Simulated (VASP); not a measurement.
# Run report: ZrC, geometry relaxation (part 1 of 3)

- system: ZrC (2 atoms in the cell)
- method: Kohn-Sham DFT of a periodic cell, PBE, VASP PAW PBE potentials, recommended, no spin polarisation (VASP 6.6.1)

The structure derives from an entry of the Crystallography Open Database.

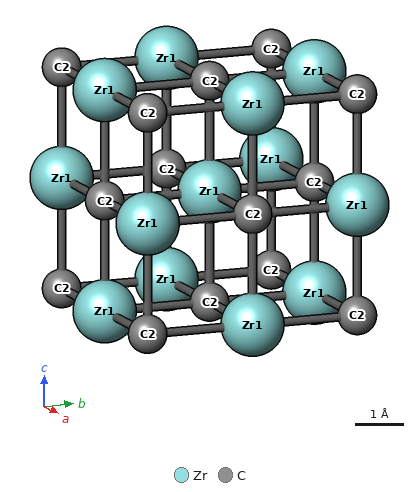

*The structure as given in the input (ball-and-stick view of the cell 4 times as large as that of the calculation, set on its symmetry axes, seen slightly off an axis; atoms are numbered from 1 in the order of the input).*

Near neighbours in the crystal (not all of them lie inside the picture): Zr has 6 C at 2.37 Å; C has 6 Zr at 2.37 Å.

Summary

| quantity | value |
| --- | --- |
| outcome | converged |
| space group (tolerance 0.01 Å) | Fm-3m (225) |
| electrons treated | 16 |
| free energy | −19.8284 eV |
| Fermi energy | 10.815 eV |
| gap on the k-point mesh | none (metallic) |
| pressure | 0.00 GPa |
| final volume | 23.67 Å³ |
| largest force (length of the vector) at the end | under 0.001 eV/Å |
| final cell | a = 3.223 Å, b = 3.223 Å, c = 3.223 Å, α = 60.00°, β = 60.00°, γ = 60.00° |
| hardware | 1 thread of Intel Xeon (Sapphire Rapids), 64 GiB of memory available, shared host |
| wall time | 51 s |
| peak memory | 0.13 GiB |

Remarks

The volume changed by more than 5 % on the plane waves of the start, so the result carries a basis error; a second relaxation from the end is advised.

INCAR
```
ALGO = Fast ; EDIFF = 1E-7
EDIFFG = -0.002 ; ENCUT = 200
GGA = PE ; IBRION = 2
ISIF = 3 ; ISMEAR = 0
LASPH = True ; LCHARG = False
LREAL = False ; LWAVE = False
NELM = 60 ; NSW = 80
PREC = Accurate ; SIGMA = 0.1
```

KPOINTS
```
k-points
0
Gamma
  16 16 16
```

POSCAR
```
ZrC
1.0
    0.0000000000      2.3650000000      2.3650000000
    2.3650000000      0.0000000000      2.3650000000
    2.3650000000      2.3650000000      0.0000000000
Zr C
1 1
Direct
    0.5000000000      0.5000000000      0.5000000000
    0.0000000000      0.0000000000      0.0000000000
```

Command:
```bash
mpirun -np 1 vasp_std > vasp.out
```

OSZICAR
```
N       E                     dE             d eps       ncg     rms          rms(c)
DAV:   1     0.355372472225E+02    0.35537E+02   -0.52460E+03  3720   0.660E+02
DAV:   2    -0.186542080052E+02   -0.54191E+02   -0.51582E+02  4432   0.199E+02
DAV:   3    -0.219082056976E+02   -0.32540E+01   -0.32425E+01  5848   0.368E+01
DAV:   4    -0.219748254977E+02   -0.66620E-01   -0.66602E-01  4272   0.373E+00
DAV:   5    -0.219753082119E+02   -0.48271E-03   -0.48270E-03  4936   0.301E-01    0.225E+01
RMM:   6    -0.194387927529E+02    0.25365E+01   -0.74100E+00  3661   0.161E+01    0.101E+01
RMM:   7    -0.194813969589E+02   -0.42604E-01   -0.11441E+00  4213   0.599E+00    0.481E+00
RMM:   8    -0.194722791401E+02    0.91178E-02   -0.18394E-01  4088   0.260E+00    0.632E-01
RMM:   9    -0.194779516573E+02   -0.56725E-02   -0.15880E-01  4259   0.182E+00    0.588E-01
RMM:  10    -0.194784358519E+02   -0.48419E-03   -0.38118E-02  4441   0.101E+00    0.362E-01
RMM:  11    -0.194787851008E+02   -0.34925E-03   -0.12443E-02  4764   0.460E-01    0.289E-01
RMM:  12    -0.194787937932E+02   -0.86924E-05   -0.10775E-02  4110   0.631E-01    0.235E-01
RMM:  13    -0.194781460502E+02    0.64774E-03   -0.15633E-03  4258   0.299E-01    0.381E-02
RMM:  14    -0.194782192785E+02   -0.73228E-04   -0.10253E-03  4940   0.139E-01    0.159E-02
RMM:  15    -0.194782169476E+02    0.23309E-05   -0.29559E-04  5060   0.772E-02    0.639E-03
RMM:  16    -0.194782228191E+02   -0.58715E-05   -0.11314E-04  5033   0.459E-02    0.253E-03
RMM:  17    -0.194782140519E+02    0.87672E-05   -0.49890E-05  4799   0.302E-02    0.642E-03
RMM:  18    -0.194782204693E+02   -0.64174E-05   -0.26153E-05  4508   0.190E-02    0.249E-03
RMM:  19    -0.194782234214E+02   -0.29522E-05   -0.14774E-05  4240   0.127E-02    0.200E-03
RMM:  20    -0.194782239963E+02   -0.57492E-06   -0.99521E-06  3826   0.906E-03    0.834E-04
RMM:  21    -0.194782260507E+02   -0.20544E-05   -0.67195E-06  3532   0.683E-03    0.258E-04
RMM:  22    -0.194782253743E+02    0.67639E-06   -0.50492E-06  3048   0.524E-03    0.210E-04
RMM:  23    -0.194782259355E+02   -0.56114E-06   -0.36874E-06  2759   0.424E-03    0.121E-04
RMM:  24    -0.194782263028E+02   -0.36735E-06   -0.29532E-06  2588   0.361E-03    0.109E-04
RMM:  25    -0.194782264011E+02   -0.98257E-07   -0.22697E-06  2326   0.311E-03    0.104E-04
RMM:  26    -0.194782264463E+02   -0.45200E-07   -0.18296E-06  2162   0.272E-03    0.122E-04
RMM:  27    -0.194782265300E+02   -0.83719E-07   -0.14324E-06  2091   0.246E-03    0.108E-04
RMM:  28    -0.194782265354E+02   -0.53833E-08   -0.11980E-06  2020   0.229E-03    0.124E-04
RMM:  29    -0.194782265502E+02   -0.14832E-07   -0.94646E-07  1896   0.215E-03
   1 F= -.19478227E+02 E0= -.19477302E+02  d E =-.194782E+02
       N       E                     dE             d eps       ncg     rms          rms(c)
DAV:   1    -0.370678057641E+02   -0.17590E+02   -0.80774E+02  3480   0.324E+02    0.978E+01
RMM:   2    -0.177206615776E+02    0.19347E+02   -0.26164E+01  3513   0.574E+01    0.258E+01
RMM:   3    -0.139866077081E+02    0.37341E+01   -0.17487E+01  3996   0.380E+01    0.160E+01
RMM:   4    -0.148065347504E+02   -0.81993E+00   -0.66456E+00  4486   0.148E+01    0.344E+00
RMM:   5    -0.149939172107E+02   -0.18738E+00   -0.23995E+00  4604   0.890E+00    0.546E+00
RMM:   6    -0.151037504229E+02   -0.10983E+00   -0.77004E-01  4991   0.471E+00    0.455E+00
RMM:   7    -0.151063653112E+02   -0.26149E-02   -0.48947E-01  4538   0.573E+00    0.627E+00
RMM:   8    -0.152103935025E+02   -0.10403E+00   -0.23989E-01  4145   0.575E+00    0.117E+00
RMM:   9    -0.152209008311E+02   -0.10507E-01   -0.86862E-02  4573   0.261E+00    0.501E-01
RMM:  10    -0.152239824968E+02   -0.30817E-02   -0.26461E-02  4959   0.113E+00    0.261E-01
RMM:  11    -0.152251024361E+02   -0.11199E-02   -0.10480E-02  4883   0.576E-01    0.207E-01
RMM:  12    -0.152252402793E+02   -0.13784E-03   -0.24368E-03  5014   0.311E-01    0.520E-02
RMM:  13    -0.152253551518E+02   -0.11487E-03   -0.91033E-04  5091   0.173E-01    0.586E-03
RMM:  14    -0.152254061626E+02   -0.51011E-04   -0.37987E-04  5110   0.104E-01    0.102E-02
RMM:  15    -0.152254186972E+02   -0.12535E-04   -0.16010E-04  5054   0.636E-02    0.298E-03
RMM:  16    -0.152254230520E+02   -0.43549E-05   -0.76321E-05  4638   0.415E-02    0.400E-03
RMM:  17    -0.152254253736E+02   -0.23216E-05   -0.36126E-05  4108   0.271E-02    0.472E-03
RMM:  18    -0.152254276501E+02   -0.22765E-05   -0.17417E-05  3807   0.184E-02    0.416E-03
RMM:  19    -0.152254305793E+02   -0.29292E-05   -0.84594E-06  3631   0.137E-02    0.141E-03
RMM:  20    -0.152254314574E+02   -0.87812E-06   -0.42108E-06  3268   0.902E-03    0.103E-03
RMM:  21    -0.152254319917E+02   -0.53426E-06   -0.21550E-06  3151   0.669E-03    0.541E-04
RMM:  22    -0.152254325293E+02   -0.53759E-06   -0.11114E-06  2842   0.483E-03    0.160E-04
RMM:  23    -0.152254325626E+02   -0.33267E-07   -0.58515E-07  2450   0.358E-03
   2 F= -.15225433E+02 E0= -.15224669E+02  d E =0.425279E+01
       N       E                     dE             d eps       ncg     rms          rms(c)
DAV:   1    -0.297291417986E+02   -0.14504E+02   -0.43293E+02  3520   0.255E+02    0.485E+01
RMM:   2    -0.208345216516E+02    0.88946E+01   -0.35179E+01  3551   0.599E+01    0.211E+01
RMM:   3    -0.196852347592E+02    0.11493E+01   -0.72002E+00  3860   0.223E+01    0.633E+00
RMM:   4    -0.196754205958E+02    0.98142E-02   -0.23962E+00  3927   0.121E+01    0.193E+00
RMM:   5    -0.197667872756E+02   -0.91367E-01   -0.52627E-01  4575   0.382E+00    0.533E-01
RMM:   6    -0.198081487649E+02   -0.41361E-01   -0.22434E-01  4598   0.244E+00    0.426E-01
RMM:   7    -0.198115279809E+02   -0.33792E-02   -0.53331E-02  4780   0.114E+00    0.254E-01
RMM:   8    -0.198206024047E+02   -0.90744E-02   -0.21703E-02  4724   0.882E-01    0.663E-01
RMM:   9    -0.198198358529E+02    0.76655E-03   -0.22203E-02  4769   0.897E-01    0.541E-02
RMM:  10    -0.198210001904E+02   -0.11643E-02   -0.83548E-03  5054   0.435E-01    0.855E-02
RMM:  11    -0.198213197198E+02   -0.31953E-03   -0.31681E-03  5014   0.253E-01    0.596E-02
RMM:  12    -0.198214320681E+02   -0.11235E-03   -0.13481E-03  4985   0.149E-01    0.387E-02
RMM:  13    -0.198214098310E+02    0.22237E-04   -0.69910E-04  5042   0.111E-01    0.190E-02
RMM:  14    -0.198214875564E+02   -0.77725E-04   -0.39865E-04  4961   0.716E-02    0.565E-03
RMM:  15    -0.198215180883E+02   -0.30532E-04   -0.22745E-04  4534   0.469E-02    0.173E-03
RMM:  16    -0.198215383241E+02   -0.20236E-04   -0.14822E-04  4349   0.330E-02    0.196E-03
RMM:  17    -0.198215490259E+02   -0.10702E-04   -0.90760E-05  4012   0.235E-02    0.119E-03
RMM:  18    -0.198215555833E+02   -0.65574E-05   -0.64768E-05  3593   0.172E-02    0.120E-03
RMM:  19    -0.198215576886E+02   -0.21053E-05   -0.41372E-05  3615   0.132E-02    0.290E-04
RMM:  20    -0.198215600754E+02   -0.23868E-05   -0.31666E-05  3198   0.101E-02    0.210E-04
RMM:  21    -0.198215621199E+02   -0.20445E-05   -0.20799E-05  2988   0.793E-03    0.215E-04
RMM:  22    -0.198215640624E+02   -0.19425E-05   -0.16748E-05  2725   0.630E-03    0.299E-04
RMM:  23    -0.198215651413E+02   -0.10789E-05   -0.11185E-05  2567   0.521E-03    0.346E-04
RMM:  24    -0.198215662003E+02   -0.10590E-05   -0.94497E-06  2341   0.430E-03    0.425E-04
RMM:  25    -0.198215668380E+02   -0.63777E-06   -0.63615E-06  2105   0.363E-03    0.473E-04
RMM:  26    -0.198215674691E+02   -0.63105E-06   -0.55760E-06  1979   0.310E-03    0.522E-04
RMM:  27    -0.198215678512E+02   -0.38210E-06   -0.37317E-06  1838   0.271E-03    0.548E-04
RMM:  28    -0.198215681811E+02   -0.32988E-06   -0.34230E-06  1748   0.244E-03    0.558E-04
RMM:  29    -0.198215683816E+02   -0.20058E-06   -0.22870E-06  1668   0.227E-03    0.555E-04
RMM:  30    -0.198215684889E+02   -0.10726E-06   -0.22051E-06  1636   0.213E-03    0.511E-04
RMM:  31    -0.198215686528E+02   -0.16392E-06   -0.14501E-06  1505   0.199E-03    0.535E-04
RMM:  32    -0.198215687690E+02   -0.11616E-06   -0.14681E-06  1463   0.193E-03    0.522E-04
RMM:  33    -0.198215688109E+02   -0.41886E-07   -0.96625E-07  1470   0.185E-03
   3 F= -.19821569E+02 E0= -.19820889E+02  d E =-.343342E+00
       N       E                     dE             d eps       ncg     rms          rms(c)
DAV:   1    -0.198410869248E+02   -0.19518E-01   -0.47043E-01  3912   0.786E+00    0.154E+00
RMM:   2    -0.198293238781E+02    0.11763E-01   -0.26835E-02  3533   0.175E+00    0.466E-01
RMM:   3    -0.198270444901E+02    0.22794E-02   -0.12836E-02  3945   0.976E-01    0.245E-01
RMM:   4    -0.198276034054E+02   -0.55892E-03   -0.48202E-03  4363   0.360E-01    0.849E-02
RMM:   5    -0.198278085708E+02   -0.20517E-03   -0.13822E-03  4927   0.162E-01    0.754E-02
RMM:   6    -0.198276773335E+02    0.13124E-03   -0.24383E-04  4970   0.828E-02    0.106E-01
RMM:   7    -0.198280090282E+02   -0.33169E-03   -0.34178E-04  4711   0.880E-02    0.362E-02
RMM:   8    -0.198280040230E+02    0.50052E-05   -0.86862E-05  4789   0.446E-02    0.331E-02
RMM:   9    -0.198280194794E+02   -0.15456E-04   -0.24905E-05  4981   0.248E-02    0.237E-02
RMM:  10    -0.198280486729E+02   -0.29193E-04   -0.94557E-06  4607   0.196E-02    0.906E-03
RMM:  11    -0.198280717680E+02   -0.23095E-04   -0.34664E-06  4682   0.138E-02    0.575E-03
RMM:  12    -0.198280710832E+02    0.68476E-06   -0.14563E-06  3923   0.674E-03    0.464E-03
RMM:  13    -0.198280687677E+02    0.23155E-05   -0.55456E-07  3385   0.439E-03    0.191E-03
RMM:  14    -0.198280660853E+02    0.26824E-05   -0.25406E-07  3083   0.347E-03    0.585E-04
RMM:  15    -0.198280649909E+02    0.10943E-05   -0.25252E-07  2443   0.283E-03    0.429E-04
RMM:  16    -0.198280647128E+02    0.27813E-06   -0.88012E-08  1854   0.209E-03    0.255E-04
RMM:  17    -0.198280647342E+02   -0.21340E-07   -0.68699E-08  1787   0.192E-03
   4 F= -.19828065E+02 E0= -.19827396E+02  d E =-.349838E+00
       N       E                     dE             d eps       ncg     rms          rms(c)
DAV:   1    -0.198293212717E+02   -0.12566E-02   -0.34479E-02  4040   0.214E+00    0.422E-01
RMM:   2    -0.198284790615E+02    0.84221E-03   -0.20387E-03  3516   0.480E-01    0.127E-01
RMM:   3    -0.198283073196E+02    0.17174E-03   -0.88032E-04  3927   0.261E-01    0.645E-02
RMM:   4    -0.198283441671E+02   -0.36848E-04   -0.34557E-04  4377   0.969E-02    0.240E-02
RMM:   5    -0.198283496683E+02   -0.55012E-05   -0.98460E-05  4941   0.434E-02    0.199E-02
RMM:   6    -0.198283167343E+02    0.32934E-04   -0.16400E-05  4898   0.219E-02    0.300E-02
RMM:   7    -0.198283682873E+02   -0.51553E-04   -0.25349E-05  4691   0.246E-02    0.884E-03
RMM:   8    -0.198283660625E+02    0.22248E-05   -0.64546E-06  4360   0.124E-02    0.774E-03
RMM:   9    -0.198283696027E+02   -0.35402E-05   -0.17834E-06  3909   0.691E-03    0.510E-03
RMM:  10    -0.198283780540E+02   -0.84512E-05   -0.71423E-07  3552   0.540E-03    0.995E-04
RMM:  11    -0.198283806878E+02   -0.26338E-05   -0.21790E-07  2800   0.310E-03    0.128E-03
RMM:  12    -0.198283796861E+02    0.10017E-05   -0.15567E-07  2210   0.245E-03    0.130E-03
RMM:  13    -0.198283793559E+02    0.33015E-06   -0.50621E-08  1981   0.188E-03    0.810E-04
RMM:  14    -0.198283786210E+02    0.73497E-06   -0.41096E-08  2020   0.183E-03    0.310E-04
RMM:  15    -0.198283783349E+02    0.28608E-06   -0.71352E-08  1699   0.156E-03    0.705E-05
RMM:  16    -0.198283782384E+02    0.96491E-07   -0.15825E-08  1429   0.136E-03
   5 F= -.19828378E+02 E0= -.19827713E+02  d E =-.350152E+00
```

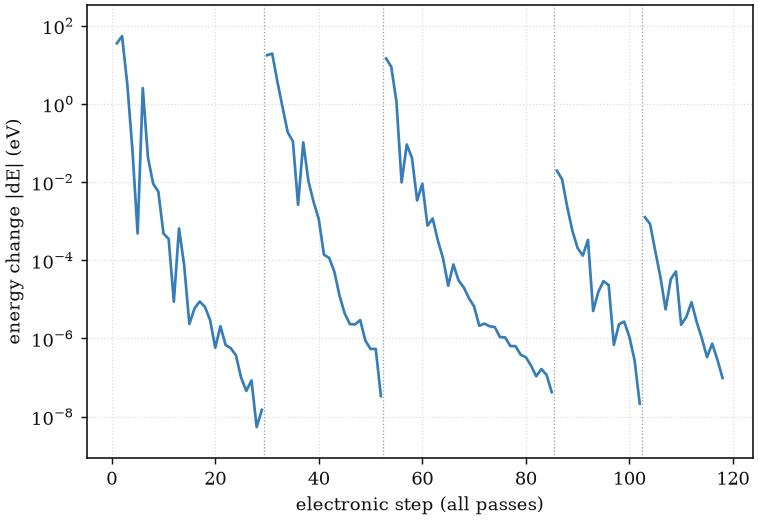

*Convergence of the self-consistent field: energy change |dE| against the electronic step. Each stretch between dotted lines is the SCF of one geometry step of a relaxation.*

The 5 ionic steps take 16 to 33 electronic steps each. The density is held fixed in the first few steps, and dE rises again when its update begins.

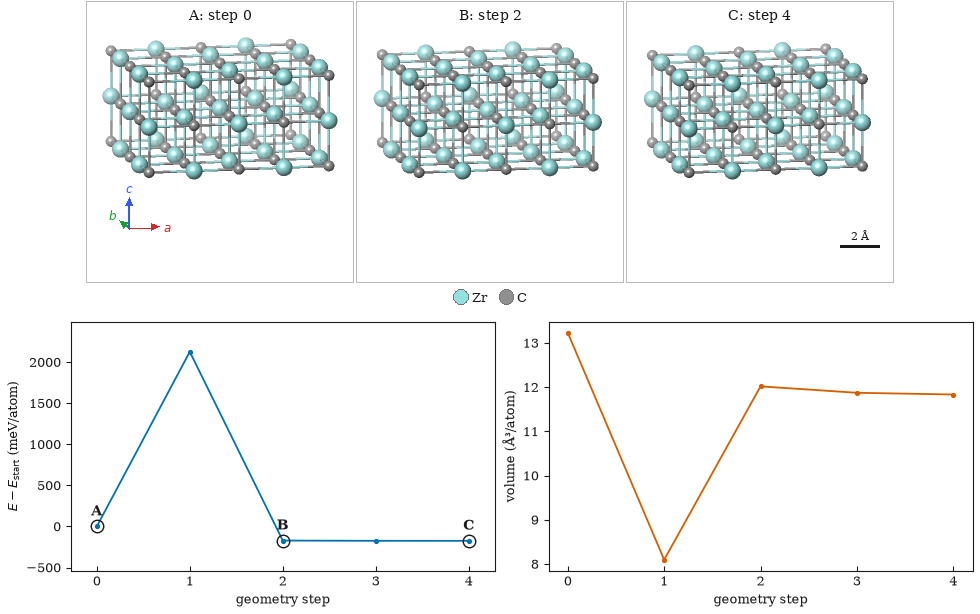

*Frames of the relaxation (ball-and-stick view of the cell 4 times as large as that of the calculation, set on its symmetry axes, repeated 2 × 2 × 1, seen slightly off an axis) above the curves, on which the letters mark them (steps are counted from 0).*

A second look at the settings:

There is a fault in the input of the VASP run above. ENCUT = 200 eV lies below the default cutoff (ENMAX) of the C potential. An incomplete basis shows most in the stress, where it acts as a false pressure (Pulay stress), and so also in a relaxed cell. The usual choice for stresses is about 1.3 times the largest ENMAX.

The run was repeated with this line in the INCAR, all else as before:

```
ENCUT = 520
```

|  | first run | second run |
| --- | --- | --- |
| relaxed volume per atom (Å³) | 11.83 | 13.06 |
| relaxed length of the first cell vector (Å) | 3.223 | 3.331 |

With the change the relaxed volume per atom grows by 1.23 Å³ (10 %). As far as this setting goes, the second run's values are the better ones. The other settings and the input cell are as before, and weren't tested.

Both runs used VASP 6.6.1, the later one in a build with local bug fixes that don't change this comparison. The second took 224 s on one core of an Intel Xeon Platinum 8375C, on a shared host.
